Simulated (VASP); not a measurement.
# GW-BSE spectrum of Mg2Si, part 2 of 3

Aim: the optical spectrum of Mg2Si with the electron-hole interaction. The cell is of the fluorite type, one of the forms listed for this formula. The start is a cell from a database of measured crystal structures.

VASP 6.6.1, plane waves and PAW; the level of theory is named at each step.

So far. Step 2 (Ground state): The cell has a gap of 0.201 eV on mesh and path. Step 3 (Empty bands): WAVECAR now holds 152 bands for 8 electrons. Its independent-particle dielectric tensor has xx, yy, zz = 21.7, 21.7, 21.7 on this mesh, which isn't tested for convergence in mesh or bands and lacks local fields.

## Step 4: G0W0

This step: G0W0 on PBE; plane waves and PAW (Mg_GW, Si_GW) (VASP 6.6.1).

G0W0 keeps orbitals and screening fixed and shifts each of the lowest NBANDSGW levels once. LWAVE keeps the quasiparticle levels in WAVECAR, and the W files hold the screened interaction for the next step.

INCAR reads:

```
SYSTEM = Mg2Si
PREC = Accurate
ENCUT = 300
ISMEAR = 0
SIGMA = 0.01
LREAL = .FALSE.
GGA = PE
NBANDS = 152
ALGO = EVGW0
NELMGW = 1
ENCUTGW = 100
NOMEGA = 48
PRECFOCK = Fast
NBANDSGW = 16
LWAVE = .TRUE.
LCHARG = .FALSE.
```

POSCAR reads:

```
Mg2Si
1.0
    0.0000000000      3.1750000000      3.1750000000
    3.1750000000      0.0000000000      3.1750000000
    3.1750000000      3.1750000000      0.0000000000
Mg Si
2 1
Direct
    0.2500000000      0.2500000000      0.2500000000
    0.7500000000      0.7500000000      0.7500000000
    0.0000000000      0.0000000000      0.0000000000
```

KPOINTS reads:

```
Automatic mesh
0
Gamma
6 6 6
0 0 0
```

The projector-augmented-wave data sets are Mg_GW and Si_GW (PBE family, release 64).

The run is started by

```
> mpirun -np 8 vasp_std
```

Log:

```text
[banner, memory and clock lines left out]
running    8 mpi-ranks, on    1 nodes
 distrk:  each k-point on    8 cores,    1 groups
 distr:  one band on    1 cores,    8 groups

 POSCAR found type information on POSCAR MgSi
 POSCAR found :  2 types and       3 ions
 [... a notice as in an earlier step ...]

|                                                                             |
|           W    W    AA    RRRRR   N    N  II  N    N   GGGG   !!!           |
|           W    W   A  A   R    R  NN   N  II  NN   N  G    G  !!!           |
|           W    W  A    A  R    R  N N  N  II  N N  N  G       !!!           |
|           W WW W  AAAAAA  RRRRR   N  N N  II  N  N N  G  GGG   !            |
|           WW  WW  A    A  R   R   N   NN  II  N   NN  G    G                |
|           W    W  A    A  R    R  N    N  II  N    N   GGGG   !!!           |
|                                                                             |
|     The default for ENCUTGWSOFT is different in this version of VASP.       |
|     please manually set ENCUTGWSOFT =100 in the INCAR file.                 |
|                                                                             |

 LDA part: xc-table for (Slater+PW92), standard interpolation
 found WAVECAR, reading the header
 POSCAR, INCAR and KPOINTS ok, starting setup
 FFT: planning ... GRIDC
 FFT: planning ... GRID_SOFT
 FFT: planning ... GRID
 reading WAVECAR
 the WAVECAR file was read successfully
 initial charge from wavefunction
 available memory per node:     92.07 GB, setting MAXMEM to     94275

 The Fermi energy was updated, please check that it is located mid-gap
 values below the HOMO (VB) or above the LUMO (CB) will cause erroneous energies
 E-fermi :   3.5943

 calculate exact exchange contribution
 the WAVEDER file was read successfully
|                                                                             |
|           W    W    AA    RRRRR   N    N  II  N    N   GGGG   !!!           |
|           W    W   A  A   R    R  NN   N  II  NN   N  G    G  !!!           |
|           W    W  A    A  R    R  N N  N  II  N N  N  G       !!!           |
|           W WW W  AAAAAA  RRRRR   N  N N  II  N  N N  G  GGG   !            |
|           WW  WW  A    A  R   R   N   NN  II  N   NN  G    G                |
|           W    W  A    A  R    R  N    N  II  N    N   GGGG   !!!           |
|                                                                             |
|     Automatic setting of frequency mesh for GW failed. Frequency mesh       |
|     properly not suitable for determining QP energies. Consider             |
|     increasing number of kpoints.                                           |
|                                                                             |

energies w=
    0.000    0.000    0.207    0.000    0.412    0.000    0.616    0.000
    0.818    0.000    1.016    0.000    1.212    0.000    1.403    0.000
    1.591    0.000    1.776    0.000    1.957    0.000    2.135    0.000
    2.311    0.000    2.485    0.000    2.657    0.000    2.828    0.000
    3.000    0.000    3.172    0.000    3.345    0.000    3.521    0.000
    3.700    0.000    3.883    0.000    4.072    0.000    4.268    0.000
    4.471    0.000    4.685    0.000    4.910    0.000    5.150    0.000
    5.407    0.000    5.684    0.000    5.985    0.000    6.317    0.000
    6.685    0.000    7.097    0.000    7.565    0.000    8.101    0.000
    8.726    0.000    9.465    0.000   10.355    0.000   11.451    0.000
   12.835    0.000   14.637    0.000   17.082    0.000   20.584    0.000
   26.004    0.000   35.478    0.000   56.165    0.000  136.079    0.000
 responsefunction array rank=     160
 LDA part: xc-table for (Slater+PW92), standard interpolation

 min. memory requirement per mpi rank    191.3 MB, per node   1530.4 MB

 allocating   6 responsefunctions rank=   160
 shmem allocating  48 responsefunctions rank=   160
 response function shared by NCSHMEM nodes    1
 Doing            6  frequencies on each core in blocks of           48
NQ=   1    0.0000    0.0000    0.0000,
|.........|.........|.........|.........|.........|.........|.........|.........
 performed        333000 updates of chi_q(r,r)
[... 45 lines left out ...]
NQ=  13    0.5000    0.5000    0.0000,
|.........|.........|.........|.........|.........|.........|.........|.........
 performed      10877000 updates of chi_q(r,r)
 total number of BLAS operations       1847.96 Gflops
NQ=  14    0.5000    0.3333    0.1667,
|.........|.........|.........|.........|.........|.........|.........|.........
 performed      12076000 updates of chi_q(r,r)
 total number of BLAS operations       2044.16 Gflops
NQ=  15   -0.3333    0.3333    0.1667,
|.........|.........|.........|.........|.........|.........|.........|.........
 performed      13148000 updates of chi_q(r,r)
 total number of BLAS operations       2217.23 Gflops
NQ=  16   -0.3333    0.5000    0.1667,
|.........|.........|.........|.........|.........|.........|.........|.........
 performed      14084000 updates of chi_q(r,r)
 total number of BLAS operations       2385.84 Gflops
 resolving degeneracies of screened two electron integrals

 calculate QP shifts <psi_nk| G(iteration)W_0 |psi_nk>: iteration 1
 writing wavefunctions
 entering main loop
```

Run time: 2.5 min. Hardware: 8 MPI ranks of AMD EPYC 7R43, shared host; peak memory 1.8 GiB; 19 min of CPU time.

OUTCAR, selected parts (step 4):

```text
The static configuration has the point symmetry O_h .

 Found     16 irreducible k-points:

   k-points           NKPTS =     16   k-points in BZ     NKDIM =    216   number of bands    NBANDS=    152

   NELECT =       8.0000    total number of electrons

 E-fermi :   3.5943

 QP shifts <psi_nk| G(iteration)W_0 |psi_nk>: iteration 1
 for sc-GW calculations column KS-energies equals QP-energies in previous step
 and V_xc(KS)=  KS-energies - (<T + V_ion + V_H > + <T+V_H+V_ion>^1  + <V_x>^1)
 k-point   1 :       0.0000    0.0000    0.0000
  band No.  KS-energies  QP-energies   sigma(KS)   V_xc(KS)     V^pw_x(r,r')   Z            occupation Imag(sigma)
      1      -5.6232      -5.8933      -9.7998      -9.3796     -15.3929       0.6427       2.0000       1.0851
      2       3.4936       3.0982     -10.5275      -9.9839     -10.9957       0.7274       2.0000       0.0384
      3       3.4936       3.0982     -10.5275      -9.9839     -10.9957       0.7274       2.0000       0.0384
      4       3.4936       3.0982     -10.5275      -9.9839     -10.9957       0.7274       2.0000       0.0384
      5       5.3668       5.4739      -8.6809      -8.8265      -4.8873       0.7354       0.0000      -0.0644
      6       6.0607       6.1522      -8.2382      -8.3640      -4.4203       0.7271       0.0000      -0.0648
      7       6.0607       6.1522      -8.2382      -8.3640      -4.4203       0.7271       0.0000      -0.0648
      8       6.0607       6.1522      -8.2382      -8.3640      -4.4203       0.7271       0.0000      -0.0648
    ...

 k-point   2 :       0.1667    0.0000    0.0000
  band No.  KS-energies  QP-energies   sigma(KS)   V_xc(KS)     V^pw_x(r,r')   Z            occupation Imag(sigma)
      1      -5.3759      -5.6486      -9.8604      -9.4389     -15.3339       0.6470       2.0000       1.0309
      2       1.7887       1.3846      -9.8947      -9.3241     -11.0419       0.7082       2.0000       0.0600
      3       3.2465       2.8475     -10.3892      -9.8400     -10.9366       0.7264       2.0000       0.0399
      4       3.2465       2.8475     -10.3892      -9.8400     -10.9366       0.7264       2.0000       0.0399
      5       5.4169       5.5369      -8.3979      -8.5614      -4.6952       0.7341       0.0000      -0.0582
      6       6.4641       6.5536      -8.3728      -8.4968      -4.3931       0.7218       0.0000      -0.0726
      7       6.4641       6.5536      -8.3728      -8.4968      -4.3931       0.7218       0.0000      -0.0726
      8       7.3115       7.4091      -8.9918      -9.1284      -4.6975       0.7148       0.0000      -0.1015
    ...

 k-point   3 :       0.3333    0.0000    0.0000
  band No.  KS-energies  QP-energies   sigma(KS)   V_xc(KS)     V^pw_x(r,r')   Z            occupation Imag(sigma)
      1      -4.7163      -4.9879     -10.0759      -9.6610     -15.2392       0.6543       2.0000       0.8944
      2      -0.2587      -0.6691      -9.4418      -8.8401     -11.8265       0.6822       2.0000       0.1692
      3       2.9147       2.5018     -10.3234      -9.7511     -11.0399       0.7214       2.0000       0.0443
      4       2.9147       2.5018     -10.3234      -9.7511     -11.0399       0.7214       2.0000       0.0443
      5       4.9332       5.0780      -8.4330      -8.6290      -4.8913       0.7386       0.0000      -0.0502
      6       6.3088       6.3728      -8.0699      -8.1580      -4.0777       0.7269       0.0000      -0.0706
      7       6.3088       6.3728      -8.0699      -8.1580      -4.0777       0.7269       0.0000      -0.0706
      8       8.7042       8.6177      -7.6843      -7.5635      -2.7406       0.7167       0.0000      -0.2101
    ...

[... 7 parts as in an earlier step ...]

[... 5 further parts left out ...]
```

Numbers from this step:

- quasiparticle gap on the mesh: 0.5286 eV
- smallest direct quasiparticle gap on the mesh: 2.376 eV
- gap of the starting orbitals on the mesh: 0.2013 eV

GW takes the gap from 0.201 to 0.529 eV. The value holds for 152 bands, ENCUTGW = 100 eV and this mesh, and isn't shown to be converged in them. VASP warns that the automatic setting of its frequency mesh failed and advises more k points, so the value is in doubt.

## Step 5: BSE, Tamm-Dancoff

This step: BSE on G0W0 on PBE; plane waves and PAW (Mg_GW, Si_GW) (VASP 6.6.1).

The Bethe-Salpeter equation adds the screened attraction of electron and hole to the quasiparticle pairs; ANTIRES = 0 leaves out the coupling to antiresonant pairs.

INCAR reads:

```
SYSTEM = Mg2Si
PREC = Accurate
ENCUT = 300
ISMEAR = 0
SIGMA = 0.01
LREAL = .FALSE.
GGA = PE
NBANDS = 152
ALGO = BSE
NBANDSO = 4
NBANDSV = 4
OMEGAMAX = 25
NEDOS = 1000
CSHIFT = 0.1
PRECFOCK = Fast
LWAVE = .FALSE.
LCHARG = .FALSE.
ENCUTGW = 100
ANTIRES = 0
```

POSCAR is that of step 4.

KPOINTS is that of step 4.

The run is started by

```
> mpirun -np 8 vasp_std
```

Log:

```text
[banner, memory and clock lines left out]
running    8 mpi-ranks, on    1 nodes
 distrk:  each k-point on    8 cores,    1 groups
 distr:  one band on    1 cores,    8 groups

 POSCAR found type information on POSCAR MgSi
 POSCAR found :  2 types and       3 ions
|                                                                             |
|           W    W    AA    RRRRR   N    N  II  N    N   GGGG   !!!           |
|           W    W   A  A   R    R  NN   N  II  NN   N  G    G  !!!           |
|           W    W  A    A  R    R  N N  N  II  N N  N  G       !!!           |
|           W WW W  AAAAAA  RRRRR   N  N N  II  N  N N  G  GGG   !            |
|           WW  WW  A    A  R   R   N   NN  II  N   NN  G    G                |
|           W    W  A    A  R    R  N    N  II  N    N   GGGG   !!!           |
|                                                                             |
|     For optimal performance we recommend to set                             |
|       NCORE = 2 up to number-of-cores-per-socket                            |
|     NCORE specifies how many cores store one orbital (NPAR=cpu/NCORE).      |
|     This setting can greatly improve the performance of VASP for DFT.       |
|     The default, NCORE=1 might be grossly inefficient on modern             |
|     multi-core architectures or massively parallel machines. Do your [...]  |
|     Unfortunately you need to use the default for GW and RPA                |
|     calculations (for HF NCORE is supported but not extensively tested      |
|     yet).                                                                   |
|                                                                             |

|                                                                             |
|           W    W    AA    RRRRR   N    N  II  N    N   GGGG   !!!           |
|           W    W   A  A   R    R  NN   N  II  NN   N  G    G  !!!           |
|           W    W  A    A  R    R  N N  N  II  N N  N  G       !!!           |
|           W WW W  AAAAAA  RRRRR   N  N N  II  N  N N  G  GGG   !            |
|           WW  WW  A    A  R   R   N   NN  II  N   NN  G    G                |
|           W    W  A    A  R    R  N    N  II  N    N   GGGG   !!!           |
|                                                                             |
|     The default for ENCUTGWSOFT is different in this version of VASP.       |
|     please manually set ENCUTGWSOFT =100 in the INCAR file.                 |
|                                                                             |

 LDA part: xc-table for (Slater+PW92), standard interpolation
 found WAVECAR, reading the header
 POSCAR, INCAR and KPOINTS ok, starting setup
 FFT: planning ... GRIDC
 FFT: planning ... GRID_SOFT
 FFT: planning ... GRID
 reading WAVECAR
 the WAVECAR file was read successfully
 initial charge from wavefunction
 available memory per node:     92.38 GB, setting MAXMEM to     94595

 The Fermi energy was updated, please check that it is located mid-gap
 values below the HOMO (VB) or above the LUMO (CB) will cause erroneous energies
 E-fermi :   3.3625

 the WAVEDER file was read successfully
 responsefunction array rank=     160

 min. memory requirement per mpi rank    133.9 MB, per node   1071.4 MB

 Doing            0  frequencies on each core in blocks of            0
 Found all WFULLXXXX.tmp files
 reading now WFULL0001.tmp
 reading now WFULL0002.tmp
 reading now WFULL0003.tmp
 reading now WFULL0004.tmp
 reading now WFULL0005.tmp
 reading now WFULL0006.tmp
 reading now WFULL0007.tmp
 reading now WFULL0008.tmp
 reading now WFULL0009.tmp
 reading now WFULL0010.tmp
 reading now WFULL0011.tmp
 reading now WFULL0012.tmp
 reading now WFULL0013.tmp
 reading now WFULL0014.tmp
 reading now WFULL0015.tmp
 reading now WFULL0016.tmp
 parallelization over k-points
 Using distributed matrix
 Using distributed eigensolver
 allocating two-electron 4 orbital integral table    4    4    4    4
 BSE setting up matrix
 available memory per node:     92.18 GB, setting MAXMEM to     94395
 Calculate matrix elements of the BSE Hamiltonian:
 Workload is divided into blocks of two-electron 4 orbital integrals computed in
  parallel.
 Each block/integral has dimensions  of (   4,   4,   4,   4) orbitals
 Total number of blocks/integrals:                23436
 Number of spins:                                     1
 Number of kpoints:                                 216
 Spin channel:                                        1
  Number of blocks of unoccupied bands:               1
  Number of blocks of occupied bands:                 1
 Number of rows/columns of blocks:                  216

                                                        Time (sec)
               Integrals                 Ranks       Real         CPU
  [         1 -       1728/     23436]     8         2.21        0.00
  [      1729 -       3456/     23436]     8         4.29        0.00
  [      3457 -       5184/     23436]     8         6.37        0.00
  [      5185 -       6912/     23436]     8         8.39        0.00
  [      6913 -       8640/     23436]     8        10.49        0.00
  [      8641 -      10368/     23436]     8        12.53        0.00
  [     10369 -      12096/     23436]     8        14.59        0.00
  [     12097 -      13824/     23436]     8        16.64        0.00
  [     13825 -      15552/     23436]     8        18.70        0.00
  [     15553 -      17280/     23436]     8        20.75        0.00
  [     17281 -      19008/     23436]     8        22.76        0.00
  [     19009 -      20736/     23436]     8        24.80        0.00
  [     20737 -      22464/     23436]     8        26.82        0.00
  [     22465 -      23328/     23436]     8        27.77        0.00
  [     23329 -      23436/     23436]     8        28.01        0.00

 BSE redistributing all elements
 BSE diagonalizing matrix PDSYEVX_ZHEEVX_DESC
 BSE calculating oscillator strength
```

Wall time 37 s (8 MPI ranks); peak memory 2.4 GiB; 4.8 min of CPU time.

Parts of OUTCAR (step 5):

```text
   NELECT =       8.0000    total number of electrons

 E-fermi :   3.3625

[... 8 parts as in an earlier step ...]

[... 2 further parts left out ...]
```

This step gave:

```
lowest excitation : 2.282 eV
```

The imaginary dielectric function, xx has structure finer than the step of the table below, so its rows give means over 2 eV, whole bins alone (the curve runs from 0 to 25 eV). Peaks (eV: height): 2.4: 84.9.

From 4 filled and 4 empty bands alone, without any pair above OMEGAMAX = 25 eV, so strength is missing wherever others contribute; lines are broadened by CSHIFT, which also makes the tail under the first line. The imaginary dielectric function, xx by photon energy; means over each step:

```
photon energy (eV)  imaginary dielectric function, xx
                 2                               25.6
                 4                               10.9
                 6                               3.88
                 8                              0.856
                10                              0.375
                12                              0.154
                14                             0.0659
                16                             0.0124
                18                            0.00729
```

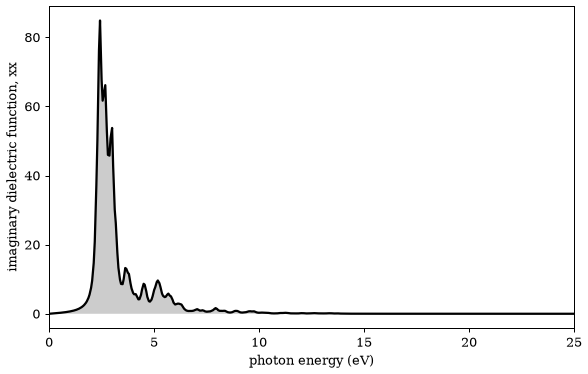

Imaginary dielectric function, xx, plotted against photon energy.

Some of the lowest 40 states alone, with states under 2.5 meV apart joined, scaled to the strongest line shown. Lines of the exciton spectrum (strongest = 100):

```
position (eV)  lines merged  oscillator strength
        2.282             3                   24
        2.412             3                  100
        2.428             5                  0.0
        2.442             3                  0.0
        2.449             3                  1.5
        2.484             3                   16
        2.489            13                  0.0
```

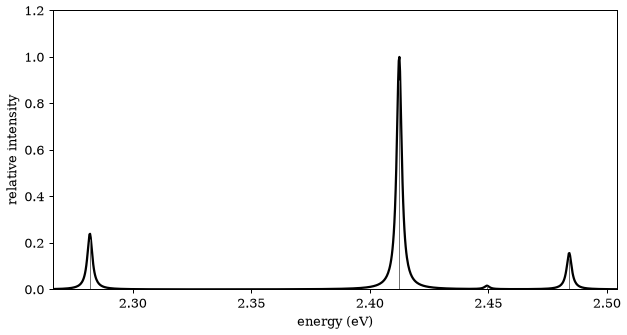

The exciton spectrum, broadened with Lorentzians of width 0.0026 eV; bars mark the lines.

The lowest excitation lies at 2.282 eV, -94 meV against the direct gap of these orbitals, a distance that this coarse mesh makes far too large. Peak heights aren't converged with the mesh, least of all at the onset.

## Does the coarse frequency grid matter?

One thing was left open. The log of the run of step 4 says:

```text
|     Automatic setting of frequency mesh for GW failed. Frequency mesh       |
|     properly not suitable for determining QP energies. Consider             |
|     increasing number of kpoints.                                           |
```

NOMEGA = 48 has to cover frequencies up to 136 eV, and near 10 eV its points are 0.89 eV apart. Its first step, 0.21 eV, is too large beside a starting gap of 0.20 eV. The warning suggests more k points, but the grid itself can be refined on the same mesh. Unless CSHIFT is set, fewer frequencies also mean a wider broadening of the response, and a wide broadening shifts the quasiparticle levels.

The rerun takes more frequencies, sets the end of the grid's dense part (OMEGAMAX), and fixes CSHIFT so that grid and broadening can be tested one at a time. After a fresh ground state and empty bands, the GW step runs with these changes:

```diff
-NOMEGA = 48
+NOMEGA = 384
+MAXMEM = 1400
+OMEGAMAX = 30
+CSHIFT = 0.2
```

MAXMEM only caps each rank's memory. One finer run alone wouldn't show convergence, so it is part of a series:

| run | NOMEGA | OMEGAMAX (eV) | CSHIFT (eV) | spacing near 10 eV (eV) | grid warning | gap (eV) | wall time |
| --- | --- | --- | --- | --- | --- | --- | --- |
| first run | 48 | default | default | 0.89 | yes | 0.529 | 2.5 min |
| the same again | 48 | default | default | 0.89 | yes | 0.529 | 2.3 min |
| test | 192 | 30 | 0.4 | 0.12 | yes | 0.546 | 2.7 min |
| test | 192 | 30 | 0.2 | 0.12 | yes | 0.533 | 2.6 min |
| rerun | 384 | 30 | 0.2 | 0.07 | no | 0.532 | 3 min |

Doubling the grid from 192 to 384 points moves the gap by 1 meV, and the warning is gone. Halving the broadening from 0.4 to 0.2 eV moves it by 13 meV. The rerun is thus converged in the frequency integration to about 0.02 eV. The first run was on 8 MPI ranks of AMD EPYC 7R43 (Zen 3), shared host. The new runs used another build of VASP 6.6.1, on 8 MPI ranks of AMD EPYC (Zen 4) in a virtual machine, shared host.

The Bethe-Salpeter steps read the quasiparticle levels and the screening, so they were run again on the new ones:

| step | lowest excitation, first (eV) | rerun (eV) | below the direct gap, first (eV) | below it, rerun (eV) | wall time |
| --- | --- | --- | --- | --- | --- |
| BSE, Tamm-Dancoff | 2.282 | 2.266 | 0.094 | 0.094 | 37 s → 48 s |

The gap goes from 0.529 to 0.532 eV. So the coarse grid happened to matter little here, which only the rerun could show. Convergence in the bands, the response cutoff and the k mesh is a separate matter, which this test doesn't settle.

[end of part 2 of 3]

[Lines on the potential files, build, host, timing and source positions are cut from VASP's logs without a mark.]

[Logs are printed without paths, hosts, clocks, repeated set-up lines and the standing remarks that a program may print on its own settings, such as how far it seeks lower states.]

[Hosts, paths, dates, database ids (printed as entryN), source tags and the programs' standing remarks are cut or masked in the printed files.]

[Pressures printed for these runs are not shown converged in the cutoff: they can be off by several GPa and have the wrong sign.]

[In band tables of VASP the shares of atoms and orbitals are scaled to a sum of 1 inside the atoms' spheres.]
